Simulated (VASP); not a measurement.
Geometry relaxation of Pt (part 2 of 2)

Continued. System: Pt (Fm-3m, 1 atom in the cell). Method: Kohn-Sham DFT of a periodic cell, PBE, VASP PAW PBE potentials, recommended, no spin polarisation (VASP 6.6.1); cutoff 200 eV, 18×18×18 k-mesh, Gaussian smearing of 0.1 eV. The structure derives from an entry of the Crystallography Open Database.

Geometry of the input (Å; fractional positions):
```
-0.0000  1.9351  1.9351
1.9351  0.0000  1.9351
1.9351  1.9351  -0.0000
Pt 0.0000  0.0000  0.0000
```

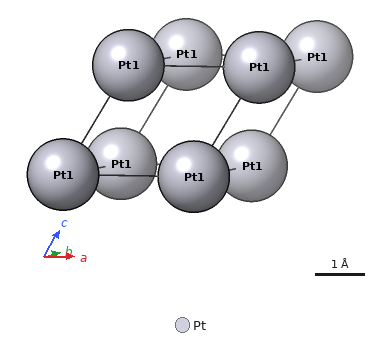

Fig. 1: The geometry at step 2, counting from 0 (spheres-only view of the cell of the calculation, seen at an oblique angle; atoms are numbered from 1 in the order of the input).

Parts of OUTCAR, continued
```
  FORCE on cell =-STRESS in cart. coord.  units (eV):
  Direction    XX          YY          ZZ          XY          YZ          ZX
  --------------------------------------------------------------------------------------
  -------------------------------------------------------------------------------------
  Total       -0.6261690     -0.6261690     -0.6261690      0.0000000      0.0000000      0.0000000
  in kB      -69.2223516    -69.2223516    -69.2223516      0.0000000      0.0000000      0.0000000
  external PRESSURE =     -69.2223516 kB  Pullay stress =       0.0000000 kB

 VOLUME and BASIS-vectors are now :
 -----------------------------------------------------------------------------
  energy-cutoff  :      200.00
  volume of cell :       14.49
      direct lattice vectors                 reciprocal lattice vectors
     0.000000000  1.935123068  1.935123068    -0.258381499  0.258381499  0.258381499
     1.935123068  0.000000000  1.935123068     0.258381499 -0.258381499  0.258381499
     1.935123068  1.935123068  0.000000000     0.258381499  0.258381499 -0.258381499

 POSITION                                       TOTAL-FORCE (eV/Angst)
 -----------------------------------------------------------------------------------
      0.00000      0.00000      0.00000        -0.000000      0.000000     -0.000000
 -----------------------------------------------------------------------------------
    total drift:                               -0.000000     -0.000000     -0.000000

  FREE ENERGIE OF THE ION-ELECTRON SYSTEM (eV)
  ---------------------------------------------------
  free  energy   TOTEN  =        -5.9577307651 eV

  energy  without entropy=       -5.9472383386  energy(sigma->0) =       -5.95248455

--------------------------------------- Ionic step        2  -------------------------------------------

 number of electron       9.9999996 magnetization

------------------------ aborting loop because EDIFF is reached ----------------------------------------

  FORCE on cell =-STRESS in cart. coord.  units (eV):
  Direction    XX          YY          ZZ          XY          YZ          ZX
  --------------------------------------------------------------------------------------
  -------------------------------------------------------------------------------------
  Total        4.0374784      4.0374784      4.0374784      0.0000000      0.0000000      0.0000000
  in kB      489.3609455    489.3609455    489.3609455      0.0000000      0.0000000      0.0000000
  external PRESSURE =     489.3609455 kB  Pullay stress =       0.0000000 kB

 VOLUME and BASIS-vectors are now :
 -----------------------------------------------------------------------------
  energy-cutoff  :      200.00
  volume of cell :       13.22
      direct lattice vectors                 reciprocal lattice vectors
     0.000000000  1.876666769  1.876666769    -0.266429826  0.266429826  0.266429826
     1.876666769  0.000000000  1.876666769     0.266429826 -0.266429826  0.266429826
     1.876666769  1.876666769 -0.000000000     0.266429826  0.266429826 -0.266429826

 POSITION                                       TOTAL-FORCE (eV/Angst)
 -----------------------------------------------------------------------------------
      1.87667      0.00000      1.87667         0.000000     -0.000000      0.000000
 -----------------------------------------------------------------------------------
    total drift:                                0.000000     -0.000000      0.000000

  FREE ENERGIE OF THE ION-ELECTRON SYSTEM (eV)
  ---------------------------------------------------
  free  energy   TOTEN  =        -5.8032543242 eV

  energy  without entropy=       -5.7945970556  energy(sigma->0) =       -5.79892569

--------------------------------------- Ionic step        3  -------------------------------------------

 number of electron      10.0000009 magnetization

------------------------ aborting loop because EDIFF is reached ----------------------------------------

  FORCE on cell =-STRESS in cart. coord.  units (eV):
  Direction    XX          YY          ZZ          XY          YZ          ZX
  --------------------------------------------------------------------------------------
  -------------------------------------------------------------------------------------
  Total       -0.0233477     -0.0233477     -0.0233477      0.0000000      0.0000000      0.0000000
  in kB       -2.6127703     -2.6127703     -2.6127703      0.0000000      0.0000000      0.0000000
  external PRESSURE =      -2.6127703 kB  Pullay stress =       0.0000000 kB

 VOLUME and BASIS-vectors are now :
 -----------------------------------------------------------------------------
  energy-cutoff  :      200.00
  volume of cell :       14.32
      direct lattice vectors                 reciprocal lattice vectors
     0.000000000  1.927265005  1.927265005    -0.259435002  0.259435002  0.259435002
     1.927265005  0.000000000  1.927265005     0.259435002 -0.259435002  0.259435002
     1.927265005  1.927265005 -0.000000000     0.259435002  0.259435002 -0.259435002

 POSITION                                       TOTAL-FORCE (eV/Angst)
 -----------------------------------------------------------------------------------
      0.00000      0.00000      0.00000        -0.000000      0.000000      0.000000
 -----------------------------------------------------------------------------------
    total drift:                               -0.000000     -0.000000     -0.000000

  FREE ENERGIE OF THE ION-ELECTRON SYSTEM (eV)
  ---------------------------------------------------
  free  energy   TOTEN  =        -5.9617156762 eV

  energy  without entropy=       -5.9514702131  energy(sigma->0) =       -5.95659294

--------------------------------------- Ionic step        4  -------------------------------------------

 number of electron      10.0000009 magnetization

 Free energy of the ion-electron system (eV)
  ---------------------------------------------------
  ext. energy  EPLUGINS =         0.00000000
  ---------------------------------------------------
  free energy    TOTEN  =        -5.96172159 eV

  energy without entropy =       -5.95148538  energy(sigma->0) =       -5.95660348

 E-fermi :  12.2707     XC(G=0): -13.8025

 val. band max:       12.2673757109   @ k =  -0.4444   0.1111   0.0556
 cond. band min:      12.2854689009   @ k =  -0.4444   0.2778   0.0556
 fundamental gap:      0.0180931900
 Fermi energy:        12.2707327836

 k-point     1 :       0.0000    0.0000    0.0000
  band No.  band energies     occupation
      1       1.4925      2.00000
      2       8.1716      2.00000
      3       8.1716      2.00000
      4       8.1716      2.00000
      5      10.5712      2.00000
      6      10.5712      2.00000
      7      26.8530      0.00000
      8      32.1618      0.00000
      9      32.1618      0.00000

 k-point     2 :       0.0556    0.0000    0.0000
  band No.  band energies     occupation
      1       1.6237      2.00000
      2       8.0834      2.00000
      3       8.1982      2.00000
      4       8.1982      2.00000
      5      10.4691      2.00000
      6      10.4691      2.00000
      7      27.0653      0.00000
      8      31.4559      0.00000
      9      32.3503      0.00000

 k-point     3 :       0.1111    0.0000    0.0000
  band No.  band energies     occupation
      1       2.0048      2.00000
      2       7.9408      2.00000
      3       8.3504      2.00000
      4       8.3504      2.00000
      5      10.4017      2.00000
      6      10.4017      2.00000
      7      27.6797      0.00000
      8      30.0591      0.00000
      9      32.9730      0.00000

 k-point     4 :       0.1667    0.0000    0.0000
  band No.  band energies     occupation
      1       2.5911      2.00000
      2       7.7631      2.00000
      3       8.5009      2.00000
      4       8.5009      2.00000
      5      10.3765      2.00000
      6      10.3765      2.00000
      7      28.3825      0.00000
      8      28.5187      0.00000
      9      33.9288      0.00000

 k-point     5 :       0.2222    0.0000    0.0000
  band No.  band energies     occupation
      1       3.2838      2.00000
      2       7.7110      2.00000
      3       8.5637      2.00000
      4       8.5637      2.00000
      5      10.5221      2.00000
      6      10.5221      2.00000
      7      26.8027      0.00000
      8      28.9170      0.00000
      9      35.0985      0.00000

 [... the levels of 18 k-points are left out ...]

 k-point    24 :      -0.2222    0.0556    0.0000
  band No.  band energies     occupation
      1       3.6210      2.00000
      2       7.6461      2.00000
      3       8.5778      2.00000
      4       8.6462      2.00000
      5      10.2749      2.00000
      6      11.0294      2.00000
      7      26.3141      0.00000
      8      29.0992      0.00000
      9      34.0202      0.00000

 [... further k-points ...]

------------------------ aborting loop because EDIFF is reached ----------------------------------------

  FORCE on cell =-STRESS in cart. coord.  units (eV):
  Direction    XX          YY          ZZ          XY          YZ          ZX
  --------------------------------------------------------------------------------------
  -------------------------------------------------------------------------------------
  Total       -0.0002125     -0.0002125     -0.0002125      0.0000000      0.0000000      0.0000000
  in kB       -0.0237932     -0.0237932     -0.0237932      0.0000000      0.0000000      0.0000000
  external PRESSURE =      -0.0237932 kB  Pullay stress =       0.0000000 kB

 VOLUME and BASIS-vectors are now :
 -----------------------------------------------------------------------------
  energy-cutoff  :      200.00
  volume of cell :       14.31
      direct lattice vectors                 reciprocal lattice vectors
     0.000000000  1.926974090  1.926974090    -0.259474169  0.259474169  0.259474169
     1.926974090  0.000000000  1.926974090     0.259474169 -0.259474169  0.259474169
     1.926974090  1.926974090 -0.000000000     0.259474169  0.259474169 -0.259474169

 POSITION                                       TOTAL-FORCE (eV/Angst)
 -----------------------------------------------------------------------------------
      1.92697      0.00000      1.92697         0.000000     -0.000000     -0.000000
 -----------------------------------------------------------------------------------
    total drift:                                0.000000     -0.000000      0.000000

  FREE ENERGIE OF THE ION-ELECTRON SYSTEM (eV)
  ---------------------------------------------------
  free  energy   TOTEN  =        -5.9617215936 eV

  energy  without entropy=       -5.9514853761  energy(sigma->0) =       -5.95660348

 reached required accuracy - stopping structural energy minimisation
```

CONTCAR
```
Pt
   1.00000000000000
     0.0000000000000000    1.9269740896513734    1.9269740896513734
     1.9269740896513734    0.0000000000000000    1.9269740896513734
     1.9269740896513734    1.9269740896513734   -0.0000000000000000
  Pt
     1
Direct
     0.0000000000000000    1.0000000000000000    0.0000000000000000

  0.00000000E+00  0.00000000E+00  0.00000000E+00
```

Trajectory as extended XYZ (Å, eV, eV/Å), 4 frames, from step=0 to step=3
```
1
Lattice="0.0000 1.9351 1.9351 1.9351 0.0000 1.9351 1.9351 1.9351 0.0000" Properties=species:S:1:pos:R:3:forces:R:3 step=0 energy=-5.95773
Pt    0.0000    0.0000    0.0000    0.0000   0.0000   0.0000
1
Lattice="0.0000 1.8767 1.8767 1.8767 0.0000 1.8767 1.8767 1.8767 -0.0000" Properties=species:S:1:pos:R:3:forces:R:3 step=1 energy=-5.80325
Pt    1.8767    0.0000    1.8767    0.0000   0.0000   0.0000
1
Lattice="0.0000 1.9273 1.9273 1.9273 0.0000 1.9273 1.9273 1.9273 -0.0000" Properties=species:S:1:pos:R:3:forces:R:3 step=2 energy=-5.96172
Pt    0.0000    0.0000    0.0000    0.0000   0.0000   0.0000
1
Lattice="0.0000 1.9270 1.9270 1.9270 0.0000 1.9270 1.9270 1.9270 -0.0000" Properties=species:S:1:pos:R:3:forces:R:3 step=3 energy=-5.96172
Pt    1.9270    0.0000    1.9270    0.0000   0.0000   0.0000
```

Summary

```tsv
quantity	value
outcome	converged
space group (tolerance 0.01 Å)	Fm-3m (225)
electrons treated	10
free energy	−5.9617 eV
Fermi energy	12.271 eV
gap on the k-point mesh	none (metallic)
pressure	0.00 GPa
final volume	14.31 Å³
largest force (length of the vector) at the end	under 0.001 eV/Å
final cell	a = 2.725 Å, b = 2.725 Å, c = 2.725 Å, α = 60.00°, β = 60.00°, γ = 60.00°
hardware	1 thread of Intel Xeon (Granite Rapids), 64 GiB of memory available, shared host
wall time	7.8 s
peak memory	0.12 GiB
```

Remarks

Spin–orbit coupling is left out, which matters for Pt.

Checking the settings:

There is a fault in the input of the VASP run above. ENCUT = 200 eV lies below the default cutoff (ENMAX) of the Pt potential. An incomplete basis shows most in the stress, where it acts as a false pressure (Pulay stress), and so also in a relaxed cell. The usual choice for stresses is about 1.3 times the largest ENMAX.

The run was repeated with this line in the INCAR, all else as before:

```
ENCUT = 300
```

|  | first run | second run |
| --- | --- | --- |
| relaxed volume per atom (Å³) | 14.31 | 15.59 |
| relaxed length of the first cell vector (Å) | 2.725 | 2.804 |

With the change the relaxed volume per atom grows by 1.28 Å³ (8.9 %). As far as this setting goes, the second run's values are the better ones. The other settings and the input cell are as before, and weren't tested.

Both runs used VASP 6.6.1, the later one in a build with local bug fixes that don't change this comparison. The second took 31 s on one core of an Intel Xeon 6975P-C, on a shared host.

The run was started with:

```sh
cat potpaw_PBE.64/Pt/POTCAR > POTCAR
mpirun -np 1 vasp_std > vasp.out
```
